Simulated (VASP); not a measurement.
**CoO: geometry relaxation (part 2 of 4)**

CoO (4 atoms in the cell); Kohn-Sham DFT of a periodic cell, PBE, VASP PAW PBE potentials, recommended, spin-polarised (VASP 6.6.1); cutoff 250 eV, 10×10×8 k-mesh, Gaussian smearing of 0.02 eV, collinear spins. The structure derives from an entry of the Crystallography Open Database.

Geometry of the input (Å; fractional positions):
```
-0.0000  1.9482  -1.9482
-0.0000  1.9482  1.9482
3.8912  -0.0000  -0.0000
Co 0.0000  0.0000  0.0000
Co 0.5000  0.5000  0.5000
O  0.0000  0.0000  0.5000
O  0.5000  0.5000  0.0000
```

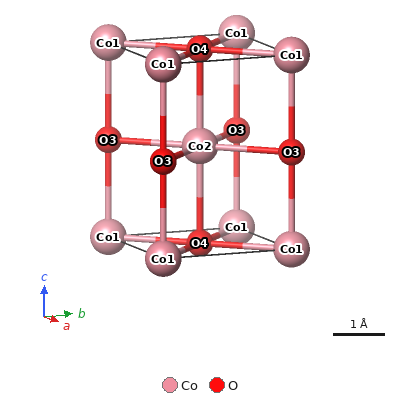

**Figure 1.** The input geometry (ball-and-stick view of the cell of the calculation, seen slightly off an axis; atoms are numbered from 1 in the order of the input).

### Parts of OUTCAR, continued
```
 Subroutine GETGRP returns: Found 16 space group operations
 (whereof 16 operations were pure point group operations)
 out of a pool of 16 trial point group operations.

The dynamic configuration has the point symmetry D_4h.

Analysis of structural, dynamic, and magnetic symmetry:
=====================================================================
 Subroutine PRICEL returns following result:

  LATTYP: Found a body centered tetragonal cell.
 ALAT       =     2.7551920026
 C/A-ratio  =     1.4123163078

  Lattice vectors:

 A1 = (  -1.9456012982,  -1.9482149485,   0.0000000000)
 A2 = (  -1.9456012982,   1.9482149485,   0.0000000000)
 A3 = (   1.9456012982,   0.0000000000,  -1.9482149485)

   2 primitive cells build up your supercell.

 Routine SETGRP: Setting up the symmetry group for a
 simple tetragonal supercell.

 Subroutine GETGRP returns: Found 16 space group operations
 (whereof 16 operations were pure point group operations)
 out of a pool of 16 trial point group operations.

The overall configuration has the point symmetry D_4h.

 Subroutine INISYM returns: Found 16 space group operations
 (whereof 16 operations are pure point group operations),
 and found     2 'primitive' translations

----------------------------------------------------------------------------------------

                                     Primitive cell

  volume of cell :      14.7692

  direct lattice vectors                    reciprocal lattice vectors
    -1.945601298 -1.948214948  0.000000000    -0.256989960 -0.256645192 -0.256645192
    -1.945601298  1.948214948  0.000000000    -0.256989960  0.256645192 -0.256645192
     1.945601298  0.000000000 -1.948214948     0.000000000  0.000000000 -0.513290384

  length of vectors
     2.753344493  2.753344493  2.753344493     0.444721653  0.444721653  0.513290384

  position of ions in fractional coordinates (direct lattice)
     0.000000000  0.000000000  0.000000000
     0.500000000  0.500000000  0.000000000

  ion indices of the primitive-cell ions
   primitive index   ion index
                 1           1
                 2           3

----------------------------------------------------------------------------------------

 KPOINTS: regular mesh

Automatic generation of k-mesh.
 Grid dimensions read from file:
 generate k-points for:   10   10    8

 Generating k-lattice:

  Cartesian coordinates                     Fractional coordinates (reciprocal lattice)
     0.000000000  0.025664519 -0.025664519     0.100000000  0.000000000  0.000000000
     0.000000000  0.025664519  0.025664519     0.000000000  0.100000000  0.000000000
     0.032123745  0.000000000  0.000000000     0.000000000  0.000000000  0.125000000

  Length of vectors
     0.036295111  0.036295111  0.032123745

  Shift w.r.t. Gamma in fractional coordinates (k-lattice)
     0.000000000  0.000000000  0.000000000

 Subroutine IBZKPT returns following result:
 ===========================================

 Found    105 irreducible k-points:

 Following reciprocal coordinates:
            Coordinates               Weight
  0.000000  0.000000  0.000000      1.000000
  0.100000  0.000000  0.000000      4.000000
  0.200000  0.000000  0.000000      4.000000
  0.300000  0.000000  0.000000      4.000000
  0.400000  0.000000  0.000000      4.000000
  0.500000  0.000000  0.000000      2.000000
  0.100000  0.100000  0.000000      4.000000
  0.200000  0.100000  0.000000      8.000000
  0.300000  0.100000  0.000000      8.000000
  0.400000  0.100000  0.000000      8.000000
  0.500000  0.100000  0.000000      4.000000
  0.200000  0.200000  0.000000      4.000000
  0.300000  0.200000  0.000000      8.000000
  0.400000  0.200000  0.000000      8.000000
  0.500000  0.200000  0.000000      4.000000
  0.300000  0.300000  0.000000      4.000000
  0.400000  0.300000  0.000000      8.000000
  0.500000  0.300000  0.000000      4.000000
  0.400000  0.400000  0.000000      4.000000
  0.500000  0.400000  0.000000      4.000000
  0.500000  0.500000  0.000000      1.000000
  0.000000  0.000000  0.125000      2.000000
  0.100000  0.000000  0.125000      8.000000
  0.200000  0.000000  0.125000      8.000000
 [... further k-points ...]
   k-points           NKPTS =    105   k-points in BZ     NKDIM =    105   number of bands    NBANDS=     19
   number of dos      NEDOS =    301   number of ions     NIONS =      4
   total plane-waves  NPLWV =   3920
   dimension x,y,z NGX =    14 NGY =   14 NGZ =   20
   dimension x,y,z NGXF=    28 NGYF=   28 NGZF=   40
   ions per type =               2   2
   NGX,Y,Z   is equivalent  to a cutoff of   8.45,  8.45,  8.54 a.u.
   NGXF,Y,Z  is equivalent  to a cutoff of  16.89, 16.89, 17.09 a.u.
 SYSTEM =  unknown system
   PREC   = accura    normal or accurate (medium, high low for compatibility)
   ISTART =      0    job   : 0-new  1-cont  2-samecut
   ICHARG =      2    charge: 1-file 2-atom 10-const
   ISPIN  =      2    spin polarized calculation?
   LNONCOLLINEAR =      F non collinear calculations
   LSORBIT =      F    spin-orbit coupling
   LASPH  =      T    aspherical Exc in radial PAW
   ENCUT  =  250.0 eV  18.37 Ry    4.29 a.u.   3.55  3.55  5.02*2*pi/ulx,y,z
   NELM   =    150;   NELMIN=  2; NELMDL= -5     # of ELM steps
   EDIFF  = 0.1E-06   stopping-criterion for ELM
   LREAL  =      F    real-space projection
   EDIFFG = -.2E-02   stopping-criterion for IOM
   NSW    =     80    number of steps for IOM
   IBRION =      2    ionic relax: 0-MD 1-quasi-New 2-CG
   NFREE  =      1    steps in history (QN), initial steepest desc. (CG)
   ISIF   =      3    stress and relaxation
   ISYM   =      2    0-nonsym 1-usesym 2-fastsym
   POTIM  = 0.5000    time-step for ionic-motion
   TEBEG  =    0.0;   TEEND  =   0.0 temperature during run
   PSTRESS=    0.0 pullay stress
   NELECT =      30.0000    total number of electrons
   NUPDOWN=      -1.0000    fix difference up-down
   EMIN   =  10.00;   EMAX   =-10.00  energy-range for DOS
   EFERMI =   0.00;   METHOD = LEGACY
   ISMEAR =     0;   SIGMA  =   0.02  broadening in eV -4-tet -1-fermi 0-gaus
   EFERMI_NEDOS =   21; number of points for ismear=-14 and -15
   IALGO  =     38    algorithm
   IMIX   =      4    mixing-type and parameters
     AMIX     =   0.40;   BMIX     =  1.00
     AMIX_MAG =   1.60;   BMIX_MAG =  1.00
  volume/ion in A,a.u.               =       7.38        49.83
  Fermi-wavevector in a.u.,A,eV,Ry     =   1.645581  3.109698 36.843738  2.707938
  Thomas-Fermi vector in A             =   2.735354
   LORBIT       =     11    0 simple, 1 ext, 2 COOP (PROOUT), +10 PAW based schemes
   GGA     = PE    functional components
   LHFCALC =     F    Hartree Fock is set to
   AEXX    =    0.0000 exact exchange contribution
   IVDW    =     0    specifies the selected vdW correction
   LEPSILON=     F    determine dielectric tensor
   LRPA    =     F    only Hartree local field effects (RPA)
 conjugate gradient relaxation of ions
 spin polarized calculation
 Gauss-broadening in eV      SIGMA  =   0.02
  energy-cutoff  :      250.00
  volume of cell :       29.54
 maximum number of plane-waves:       276
   NGX =  7   NGY =  7   NGZ = 11

--------------------------------------- Ionic step        1  -------------------------------------------

 number of electron      30.0000032 magnetization      -0.0000000

 number of electron      30.0000032 magnetization       0.0000000

 Free energy of the ion-electron system (eV)
  ---------------------------------------------------
  ext. energy  EPLUGINS =         0.00000000
  ---------------------------------------------------
  free energy    TOTEN  =       -25.66384643 eV

  energy without entropy =      -25.66311597  energy(sigma->0) =      -25.66348120

------------------------ aborting loop because EDIFF is reached ----------------------------------------

  FORCE on cell =-STRESS in cart. coord.  units (eV):
  Direction    XX          YY          ZZ          XY          YZ          ZX
  --------------------------------------------------------------------------------------
  -------------------------------------------------------------------------------------
  Total      -10.6580157    -10.5151647    -10.5151647      0.0000000     -0.0000000      0.0000000
  in kB     -578.0951918   -570.3468921   -570.3468921      0.0000000     -0.0000000      0.0000000
  external PRESSURE =    -572.9296586 kB  Pullay stress =       0.0000000 kB

 VOLUME and BASIS-vectors are now :
 -----------------------------------------------------------------------------
  energy-cutoff  :      250.00
  volume of cell :       29.54
      direct lattice vectors                 reciprocal lattice vectors
     0.000000000  1.948214948 -1.948214948     0.000000000  0.256645192 -0.256645192
     0.000000000  1.948214948  1.948214948     0.000000000  0.256645192  0.256645192
     3.891202596  0.000000000  0.000000000     0.256989960  0.000000000  0.000000000

 POSITION                                       TOTAL-FORCE (eV/Angst)
 -----------------------------------------------------------------------------------
      0.00000      0.00000      0.00000        -0.000000      0.000000     -0.000000
      1.94560      1.94821      0.00000        -0.000000      0.000000      0.000000
      1.94560      0.00000      0.00000        -0.000000     -0.000000     -0.000000
      0.00000      1.94821      0.00000         0.000000     -0.000000      0.000000
 -----------------------------------------------------------------------------------
    total drift:                               -0.000000      0.000000     -0.000000

  FREE ENERGIE OF THE ION-ELECTRON SYSTEM (eV)
  ---------------------------------------------------
  free  energy   TOTEN  =       -25.6638464256 eV

  energy  without entropy=      -25.6631159745  energy(sigma->0) =      -25.66348120

--------------------------------------- Ionic step        2  -------------------------------------------

 number of electron      30.0000122 magnetization       0.0000000

 number of electron      30.0000122 magnetization      -0.0000000

------------------------ aborting loop because EDIFF is reached ----------------------------------------

  FORCE on cell =-STRESS in cart. coord.  units (eV):
  Direction    XX          YY          ZZ          XY          YZ          ZX
  --------------------------------------------------------------------------------------
  -------------------------------------------------------------------------------------
  Total       53.4285307     52.5961112     52.5961112      0.0000000      0.0000000     -0.0000000
  in kB     4361.5659612   4293.6125177   4293.6125177      0.0000000      0.0000000     -0.0000000
  external PRESSURE =    4316.2636655 kB  Pullay stress =       0.0000000 kB

 VOLUME and BASIS-vectors are now :
 -----------------------------------------------------------------------------
  energy-cutoff  :      250.00
  volume of cell :       19.63
      direct lattice vectors                 reciprocal lattice vectors
     0.000000000  1.701142596 -1.701142596     0.000000000  0.293920099 -0.293920099
     0.000000000  1.701142596  1.701142596    -0.000000000  0.293920099  0.293920099
     3.391016747 -0.000000000  0.000000000     0.294896804 -0.000000000  0.000000000

 POSITION                                       TOTAL-FORCE (eV/Angst)
 -----------------------------------------------------------------------------------
      3.39102     -0.00000      0.00000        -0.000000      0.000000      0.000000
      1.69551      1.70114      0.00000         0.000000     -0.000000     -0.000000
      1.69551      1.70114      1.70114        -0.000000      0.000000      0.000000
      0.00000      1.70114      0.00000         0.000000     -0.000000     -0.000000
 -----------------------------------------------------------------------------------
    total drift:                               -0.000000      0.000000     -0.000000

  FREE ENERGIE OF THE ION-ELECTRON SYSTEM (eV)
  ---------------------------------------------------
  free  energy   TOTEN  =       -18.0459878777 eV

  energy  without entropy=      -18.0454152345  energy(sigma->0) =      -18.04570156

--------------------------------------- Ionic step        3  -------------------------------------------

 number of electron      29.9999843 magnetization      -0.0000000

 number of electron      29.9999843 magnetization       0.0000000

------------------------ aborting loop because EDIFF is reached ----------------------------------------

  FORCE on cell =-STRESS in cart. coord.  units (eV):
  Direction    XX          YY          ZZ          XY          YZ          ZX
  --------------------------------------------------------------------------------------
  -------------------------------------------------------------------------------------
  Total       -1.9587142     -1.9862944     -1.9862944     -0.0000000      0.0000000     -0.0000000
  in kB     -114.0716308   -115.6778519   -115.6778519     -0.0000000      0.0000000     -0.0000000
  external PRESSURE =    -115.1424449 kB  Pullay stress =       0.0000000 kB

 VOLUME and BASIS-vectors are now :
 -----------------------------------------------------------------------------
  energy-cutoff  :      250.00
  volume of cell :       27.51
      direct lattice vectors                 reciprocal lattice vectors
     0.000000000  1.902783192 -1.902783192     0.000000000  0.262772975 -0.262772975
     0.000000000  1.902783192  1.902783192    -0.000000000  0.262772975  0.262772975
     3.799228236 -0.000000000  0.000000000     0.263211352 -0.000000000  0.000000000

 POSITION                                       TOTAL-FORCE (eV/Angst)
 -----------------------------------------------------------------------------------
      0.00000      0.00000     -0.00000         0.000000     -0.000000     -0.000000
      1.89961      1.90278      0.00000        -0.000000     -0.000000     -0.000000
      1.89961     -0.00000      0.00000         0.000000     -0.000000     -0.000000
      0.00000      1.90278      0.00000         0.000000      0.000000      0.000000
 -----------------------------------------------------------------------------------
    total drift:                               -0.000000      0.000000     -0.000000

  FREE ENERGIE OF THE ION-ELECTRON SYSTEM (eV)
  ---------------------------------------------------
  free  energy   TOTEN  =       -26.0494435903 eV

  energy  without entropy=      -26.0487389754  energy(sigma->0) =      -26.04909128

[... ionic steps 4 to 12 ...]

--------------------------------------- Ionic step       13  -------------------------------------------

 number of electron      29.9999845 magnetization      -0.0000000

 number of electron      29.9999845 magnetization       0.0000000

------------------------ aborting loop because EDIFF is reached ----------------------------------------

  FORCE on cell =-STRESS in cart. coord.  units (eV):
  Direction    XX          YY          ZZ          XY          YZ          ZX
  --------------------------------------------------------------------------------------
  -------------------------------------------------------------------------------------
  Total        0.0027264     -0.0105473     -0.0105473      0.0000000      0.0000000      0.0000000
  in kB        0.1610617     -0.6230766     -0.6230766      0.0000000      0.0000000      0.0000000
  external PRESSURE =      -0.3616971 kB  Pullay stress =       0.0000000 kB

 VOLUME and BASIS-vectors are now :
 -----------------------------------------------------------------------------
  energy-cutoff  :      250.00
  volume of cell :       27.12
      direct lattice vectors                 reciprocal lattice vectors
     0.000000000  1.893690014 -1.893690014     0.000000000  0.264034766 -0.264034766
     0.000000000  1.893690014  1.893690014     0.000000000  0.264034766  0.264034766
     3.781483013 -0.000000000  0.000000000     0.264446514 -0.000000000  0.000000000

 POSITION                                       TOTAL-FORCE (eV/Angst)
 -----------------------------------------------------------------------------------
      0.00000      0.00000     -0.00000         0.000000     -0.000000     -0.000000
      1.89074      1.89369      0.00000         0.000000     -0.000000     -0.000000
      1.89074      1.89369     -1.89369         0.000000      0.000000      0.000000
      0.00000      1.89369      0.00000        -0.000000      0.000000      0.000000
 -----------------------------------------------------------------------------------
    total drift:                               -0.000000      0.000000     -0.000000
```

(Continued in part 3 of 4.)

Run time: the PBE cell relaxation behind this (4 atoms in its input) took 2.4 min of wall time on one MPI rank of Intel Xeon 6975P-C (Granite Rapids). Command: `mpirun -np 1 vasp_std > vasp.out`. The host was shared, so the time is rough.

Follow-up:

A setting needs another look in the VASP run above. ENCUT = 250 eV lies below the default cutoff (ENMAX) of the O potential. An incomplete basis shows most in the stress, where it acts as a false pressure (Pulay stress), and so also in a relaxed cell. The usual choice for stresses is about 1.3 times the largest ENMAX.

The run was repeated with this line in the INCAR, all else as before:

```
ENCUT = 520
```

|  | first run | second run |
| --- | --- | --- |
| relaxed volume per atom (Å³) | 6.78 | 9.39 |
| relaxed length of the first cell vector (Å) | 2.678 | 2.917 |
| relaxed length of the third cell vector (Å) | 3.782 | 4.414 |

With the change the relaxed volume per atom grows by 2.61 Å³ (38 %). As far as this setting goes, the second run's values are the better ones. But the second run ends far from its input cell, whose plane waves it kept, so it should be relaxed again from there. The other settings and the input cell are as before, and weren't tested.

Both runs used VASP 6.6.1, the later one in a build with local bug fixes that don't change this comparison. The second took 12 min on one core of an Intel Xeon Platinum 8259CL, on a shared host.
